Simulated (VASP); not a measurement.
## Geometry relaxation of Al (part 1 of 3)

The run: geometry relaxation of Al (slab, 9 atoms in the cell). Method and program: Kohn-Sham DFT of a periodic cell, PBE, VASP PAW PBE potentials, recommended, no spin polarisation (VASP 6.6.1).

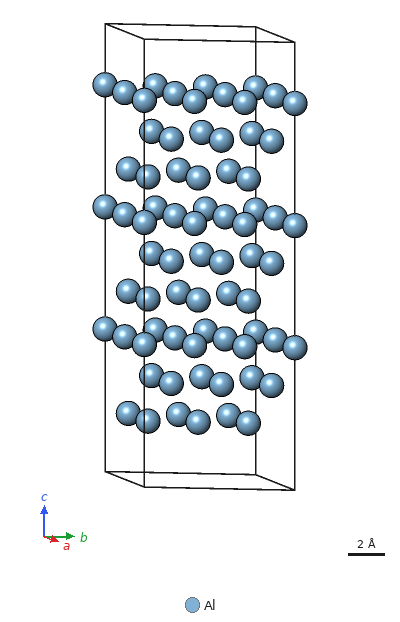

*The structure as given in the input (spheres-only view of the 2 × 3 repeat of the cell, with the vacuum cut short, seen slightly off an axis).*

**INCAR**
```
PREC = Accurate
ENCUT = 520
EDIFF = 1E-6
ISMEAR = 1
SIGMA = 0.2
LREAL = F
LASPH = T
NELM = 80
ALGO = Normal
ISIF = 2
LWAVE = F
LCHARG = F
GGA = PE
IBRION = 2
NSW = 40
EDIFFG = -0.01
KPAR = 8
```

**KPOINTS**
```
regular mesh
0
Gamma
  18 18 1
```

**POSCAR**
```
Al
1.0
    2.8567113960      0.0000000000      0.0000000000
    1.4283556980      2.4739846402      0.0000000000
    0.0000000000      0.0000000000     33.6599607002
Al
9
Direct
    0.3333333333      0.3333333333      0.2228166594
    0.6666666667      0.6666666667      0.2921124946
    0.0000000000      0.0000000000      0.3614083297
    0.3333333333      0.3333333333      0.4307041649
    0.6666666667      0.6666666667      0.5000000000
    0.0000000000      0.0000000000      0.5692958351
    0.3333333333      0.3333333333      0.6385916703
    0.6666666667      0.6666666667      0.7078875054
    0.0000000000      0.0000000000      0.7771833406
```

Machine: 8 threads of AMD EPYC (Zen 5), 176 GiB of memory available, shared host.

Command:
```bash
cat potpaw_PBE.64/Al/POTCAR > POTCAR
mpirun -np 8 vasp_std > vasp.out
```

**OSZICAR**
```
N       E                     dE             d eps       ncg     rms          rms(c)
DAV:   1     0.734927768618E+02    0.73493E+02   -0.91292E+03  1332   0.111E+03
DAV:   2    -0.276058702265E+02   -0.10110E+03   -0.97703E+02  1750   0.163E+02
DAV:   3    -0.334810283606E+02   -0.58752E+01   -0.55651E+01  2042   0.349E+01
DAV:   4    -0.337910274639E+02   -0.31000E+00   -0.28025E+00  2222   0.737E+00
DAV:   5    -0.338190366757E+02   -0.28009E-01   -0.26604E-01  2056   0.127E+00    0.416E+00
DAV:   6    -0.364476599543E+02   -0.26286E+01   -0.37775E+01  1882   0.221E+01    0.483E+00
DAV:   7    -0.329772780632E+02    0.34704E+01   -0.31830E+01  2058   0.213E+01    0.236E+00
DAV:   8    -0.330932652022E+02   -0.11599E+00   -0.37944E+00  1664   0.699E+00    0.101E+00
DAV:   9    -0.330046055387E+02    0.88660E-01   -0.55465E-01  1698   0.321E+00    0.426E-01
DAV:  10    -0.330042838490E+02    0.32169E-03   -0.55381E-02  1902   0.112E+00    0.333E-01
DAV:  11    -0.330038052917E+02    0.47856E-03   -0.66791E-03  1880   0.376E-01    0.162E-01
DAV:  12    -0.330021684589E+02    0.16368E-02   -0.33515E-03  1732   0.200E-01    0.102E-01
DAV:  13    -0.330015316915E+02    0.63677E-03   -0.16065E-03  1784   0.164E-01    0.540E-02
DAV:  14    -0.330015459949E+02   -0.14303E-04   -0.61395E-04  1540   0.909E-02    0.267E-02
DAV:  15    -0.330016040973E+02   -0.58102E-04   -0.17102E-04  1602   0.508E-02    0.228E-02
DAV:  16    -0.330016839419E+02   -0.79845E-04   -0.28150E-05  1704   0.301E-02    0.819E-03
DAV:  17    -0.330017093728E+02   -0.25431E-04   -0.55540E-05  1712   0.322E-02    0.665E-03
DAV:  18    -0.330018019404E+02   -0.92568E-04   -0.33780E-06  1472   0.139E-02    0.293E-03
DAV:  19    -0.330018629454E+02   -0.61005E-04   -0.70309E-06  1276   0.108E-02    0.442E-03
DAV:  20    -0.330019050409E+02   -0.42096E-04    0.74962E-08  1026   0.584E-03    0.250E-03
DAV:  21    -0.330019325869E+02   -0.27546E-04   -0.99671E-07  1012   0.445E-03    0.212E-03
DAV:  22    -0.330019369283E+02   -0.43415E-05    0.16763E-06  1014   0.236E-03    0.332E-04
DAV:  23    -0.330019372711E+02   -0.34272E-06    0.18294E-06   942   0.114E-03
   1 F= -.33001937E+02 E0= -.33002949E+02  d E =-.330019E+02
       N       E                     dE             d eps       ncg     rms          rms(c)
DAV:   1    -0.330030565533E+02   -0.11196E-02   -0.14638E-02  1458   0.631E-01    0.369E-02
DAV:   2    -0.330031124027E+02   -0.55849E-04   -0.16565E-03  1768   0.213E-01    0.316E-02
DAV:   3    -0.330030907233E+02    0.21679E-04   -0.20432E-03  1686   0.187E-01    0.228E-02
DAV:   4    -0.330030237142E+02    0.67009E-04   -0.51936E-04  1870   0.103E-01    0.137E-02
DAV:   5    -0.330030260289E+02   -0.23148E-05   -0.36732E-05  1806   0.330E-02    0.875E-03
DAV:   6    -0.330030253582E+02    0.67075E-06   -0.58557E-06  1552   0.130E-02
   2 F= -.33003025E+02 E0= -.33004013E+02  d E =-.108809E-02
       N       E                     dE             d eps       ncg     rms          rms(c)
DAV:   1    -0.330036235831E+02   -0.59755E-03   -0.27534E-02  1446   0.867E-01    0.515E-02
DAV:   2    -0.330037410242E+02   -0.11744E-03   -0.32102E-03  1784   0.295E-01    0.430E-02
DAV:   3    -0.330036937163E+02    0.47308E-04   -0.40301E-03  1686   0.263E-01    0.316E-02
DAV:   4    -0.330035636617E+02    0.13005E-03   -0.98818E-04  1862   0.143E-01    0.183E-02
DAV:   5    -0.330035687285E+02   -0.50668E-05   -0.71339E-05  1840   0.459E-02    0.126E-02
DAV:   6    -0.330035675509E+02    0.11776E-05   -0.11067E-05  1630   0.175E-02    0.595E-03
DAV:   7    -0.330035673578E+02    0.19315E-06   -0.40103E-06  1290   0.102E-02
   3 F= -.33003567E+02 E0= -.33004505E+02  d E =-.163009E-02
       N       E                     dE             d eps       ncg     rms          rms(c)
DAV:   1    -0.330035671329E+02    0.41801E-06   -0.29393E-05  1498   0.293E-02    0.209E-03
DAV:   2    -0.330035671793E+02   -0.46400E-07   -0.38841E-06  1328   0.107E-02
   4 F= -.33003567E+02 E0= -.33004505E+02  d E =-.162991E-02
       N       E                     dE             d eps       ncg     rms          rms(c)
DAV:   1    -0.330036088434E+02   -0.41711E-04   -0.51436E-04  1456   0.124E-01    0.860E-03
DAV:   2    -0.330036079183E+02    0.92507E-06   -0.40855E-05  1560   0.366E-02    0.455E-03
DAV:   3    -0.330036101140E+02   -0.21957E-05   -0.37468E-05  1492   0.264E-02    0.430E-03
DAV:   4    -0.330036074458E+02    0.26682E-05   -0.22555E-05  1404   0.204E-02    0.241E-03
DAV:   5    -0.330036074374E+02    0.84402E-08   -0.10269E-06   964   0.664E-03
   5 F= -.33003607E+02 E0= -.33004532E+02  d E =-.402581E-04
       N       E                     dE             d eps       ncg     rms          rms(c)
DAV:   1    -0.330036524325E+02   -0.44987E-04   -0.25365E-03  1486   0.275E-01    0.197E-02
DAV:   2    -0.330036738454E+02   -0.21413E-04   -0.47334E-04  1788   0.109E-01    0.176E-02
DAV:   3    -0.330036631149E+02    0.10730E-04   -0.66101E-04  1632   0.107E-01    0.112E-02
DAV:   4    -0.330036444376E+02    0.18677E-04   -0.14437E-04  1760   0.547E-02    0.775E-03
DAV:   5    -0.330036454109E+02   -0.97335E-06   -0.10278E-05  1852   0.179E-02    0.250E-03
DAV:   6    -0.330036451640E+02    0.24690E-06   -0.13840E-06   980   0.690E-03
   6 F= -.33003645E+02 E0= -.33004537E+02  d E =-.779847E-04
```

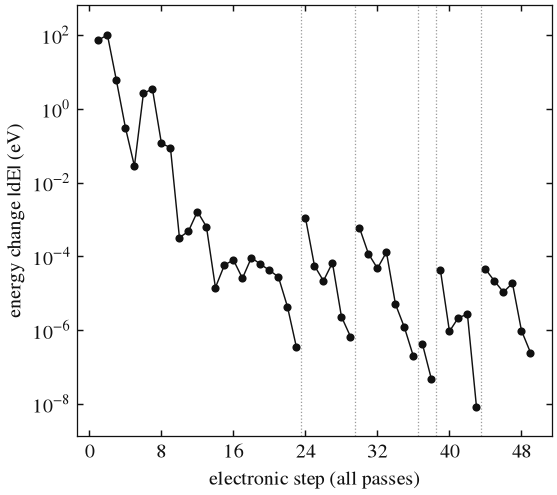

*Convergence of the self-consistent field: energy change |dE| against the electronic step. Each stretch between dotted lines is the SCF of one geometry step of a relaxation.*

The 6 ionic steps take 2 to 23 electronic steps each. The density is held fixed in the first few steps, and dE rises again when its update begins.

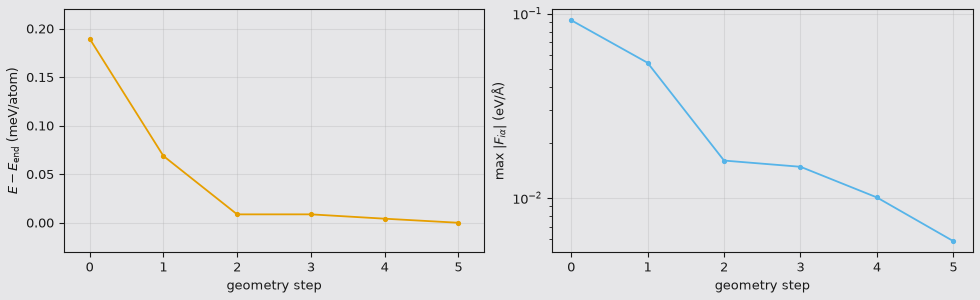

*Progress of the relaxation, step by step (steps are counted from 0).*

The largest moves, 0.011 Å, are those of Al2 and Al8. The cell doesn't change. Among the contacts that change: Al1–Al2 2.857 → 2.873 Å, Al2–Al3 2.857 → 2.846 Å. Over 5 geometry steps the energy falls by 0.2 meV per atom. Largest force component: 0.092 eV/Å at the start, 0.0058 eV/Å at the end. (Atoms are counted from 1 in the order of the input.)

**Parts of OUTCAR**
```
PREC = Accurate
   ENCUT = 520
   EDIFF = 1E-6
   ISMEAR = 1
   LREAL = F
   LASPH = T
   NELM = 80
   ISIF = 2
   GGA = PE
   IBRION = 2
   NSW = 40
   EDIFFG = -0.01

 ion  position               nearest neighbor table
   1  0.333  0.333  0.223-   2 2.86   2 2.86   2 2.86
   2  0.667  0.667  0.292-   3 2.86   3 2.86   3 2.86   1 2.86   1 2.86   1 2.86
   3  0.000  0.000  0.361-   2 2.86   2 2.86   2 2.86   4 2.86   4 2.86   4 2.86
   4  0.333  0.333  0.431-   5 2.86   5 2.86   5 2.86   3 2.86   3 2.86   3 2.86
   5  0.667  0.667  0.500-   4 2.86   4 2.86   6 2.86   6 2.86   6 2.86   4 2.86
   6  0.000  0.000  0.569-   5 2.86   5 2.86   5 2.86   7 2.86   7 2.86   7 2.86
   7  0.333  0.333  0.639-   8 2.86   8 2.86   8 2.86   6 2.86   6 2.86   6 2.86
   8  0.667  0.667  0.708-   7 2.86   7 2.86   7 2.86   9 2.86   9 2.86   9 2.86
   9  0.000  0.000  0.777-   8 2.86   8 2.86   8 2.86

  LATTYP: Found a hexagonal cell.
 ALAT       =     2.8567113960
 C/A-ratio  =    11.7827655771

  Lattice vectors:

 A1 = (  -1.4283556980,  -2.4739846402,   0.0000000000)
 A2 = (   2.8567113960,   0.0000000000,   0.0000000000)
 A3 = (   0.0000000000,   0.0000000000,  33.6599607002)

Analysis of symmetry for initial positions (statically):
=====================================================================
 Subroutine PRICEL returns:
 Original cell was already a primitive cell.

 Routine SETGRP: Setting up the symmetry group for a
 hexagonal supercell.

 Subroutine GETGRP returns: Found 12 space group operations
 (whereof  6 operations were pure point group operations)
 out of a pool of 24 trial point group operations.

The static configuration has the point symmetry C_3v.
 The point group associated with its full space group is D_3d.

Analysis of symmetry for dynamics (positions and initial velocities):
=====================================================================
 Subroutine PRICEL returns:
 Original cell was already a primitive cell.

 Routine SETGRP: Setting up the symmetry group for a
 hexagonal supercell.

 Subroutine GETGRP returns: Found 12 space group operations
 (whereof  6 operations were pure point group operations)
 out of a pool of 24 trial point group operations.

The dynamic configuration has the point symmetry C_3v.
 The point group associated with its full space group is D_3d.

 Subroutine INISYM returns: Found 12 space group operations
 (whereof  6 operations are pure point group operations),
 and found     1 'primitive' translations

----------------------------------------------------------------------------------------

                                     Primitive cell

  volume of cell :     237.8904

  direct lattice vectors                    reciprocal lattice vectors
     2.856711396  0.000000000  0.000000000     0.350052862 -0.202103114  0.000000000
     1.428355698  2.473984640  0.000000000     0.000000000  0.404206228  0.000000000
     0.000000000  0.000000000 33.659960700     0.000000000  0.000000000  0.029708888

  length of vectors
     2.856711396  2.856711396 33.659960700     0.404206228  0.404206228  0.029708888

  position of ions in fractional coordinates (direct lattice)
     0.333333333  0.333333333  0.222816659
     0.666666667  0.666666667  0.292112495
     0.000000000  0.000000000  0.361408330
     0.333333333  0.333333333  0.430704165
     0.666666667  0.666666667  0.500000000
     0.000000000  0.000000000  0.569295835
     0.333333333  0.333333333  0.638591670
     0.666666667  0.666666667  0.707887505
     0.000000000  0.000000000  0.777183341

  ion indices of the primitive-cell ions
   primitive index   ion index
                 1           1
                 2           2
                 3           3
                 4           4
                 5           5
                 6           6
                 7           7
                 8           8
                 9           9

----------------------------------------------------------------------------------------

 KPOINTS: regular mesh

Automatic generation of k-mesh.
 Grid dimensions read from file:
 generate k-points for:   18   18    1

 Generating k-lattice:

  Cartesian coordinates                     Fractional coordinates (reciprocal lattice)
     0.019447381 -0.011227951  0.000000000     0.055555556 -0.000000000  0.000000000
     0.000000000  0.022455902  0.000000000     0.000000000  0.055555556  0.000000000
     0.000000000  0.000000000  0.029708888     0.000000000  0.000000000  1.000000000

  Length of vectors
     0.022455902  0.022455902  0.029708888

  Shift w.r.t. Gamma in fractional coordinates (k-lattice)
     0.000000000  0.000000000  0.000000000

 Subroutine IBZKPT returns following result:
 ===========================================

 Found     37 irreducible k-points:

 Following reciprocal coordinates:
            Coordinates               Weight
  0.000000  0.000000  0.000000      1.000000
  0.055556  0.000000  0.000000      6.000000
  0.111111  0.000000  0.000000      6.000000
  0.166667  0.000000  0.000000      6.000000
  0.222222 -0.000000  0.000000      6.000000
  0.277778  0.000000  0.000000      6.000000
  0.333333  0.000000  0.000000      6.000000
  0.388889  0.000000  0.000000      6.000000
  0.444444 -0.000000  0.000000      6.000000
  0.500000 -0.000000  0.000000      3.000000
  0.111111  0.055556  0.000000      6.000000
  0.166667  0.055556  0.000000     12.000000
  0.222222  0.055556  0.000000     12.000000
  0.277778  0.055556  0.000000     12.000000
  0.333333  0.055556  0.000000     12.000000
  0.388889  0.055556  0.000000     12.000000
  0.444444  0.055556  0.000000     12.000000
  0.500000  0.055556  0.000000     12.000000
  0.222222  0.111111  0.000000      6.000000
  0.277778  0.111111  0.000000     12.000000
  0.333333  0.111111  0.000000     12.000000
  0.388889  0.111111  0.000000     12.000000
  0.444444  0.111111  0.000000     12.000000
  0.500000  0.111111  0.000000     12.000000
 [... further k-points ...]
```

(Continued in part 2 of 3.)

Cost: the PBE relaxation behind this (9 atoms in its input) took 79 s of wall time on 8 MPI ranks of AMD EPYC 9R45 (Zen 5). The machine was shared with other jobs, which can slow a run.

Follow-up:

There is a warning in the output of the VASP run above:

```
Your highest band is occupied at some k-points! Unless you are
performing a calculation for an insulator or semiconductor, without
unoccupied bands, you have included TOO FEW BANDS!! Please increase
the parameter NBANDS in file INCAR to ensure that the highest band
is unoccupied at all k-points. It is always recommended to include
a few unoccupied bands to accelerate the convergence of
molecular-dynamics runs (even for insulators or semiconductors),
since the presence of unoccupied bands improves wavefunction
prediction and helps to suppress 'band-crossings'.
```

With 18 bands the highest one wasn't always empty. A run without an empty band can't tell whether further states should be occupied, and if they should, its results are off.

The run was repeated with this line in the INCAR, all else as before:

```
NBANDS = 26
```

The warning no longer appears.

|  | first run | second run |
| --- | --- | --- |
| energy per atom, σ → 0 (eV) | -3.6672 | -3.6672 |

Here the values hardly move, which could only be known by checking.

Both runs used VASP 6.6.1, the later one in a build with local bug fixes. The second took 9.4 min on one core of an Intel Xeon 6975P-C, on a shared host.
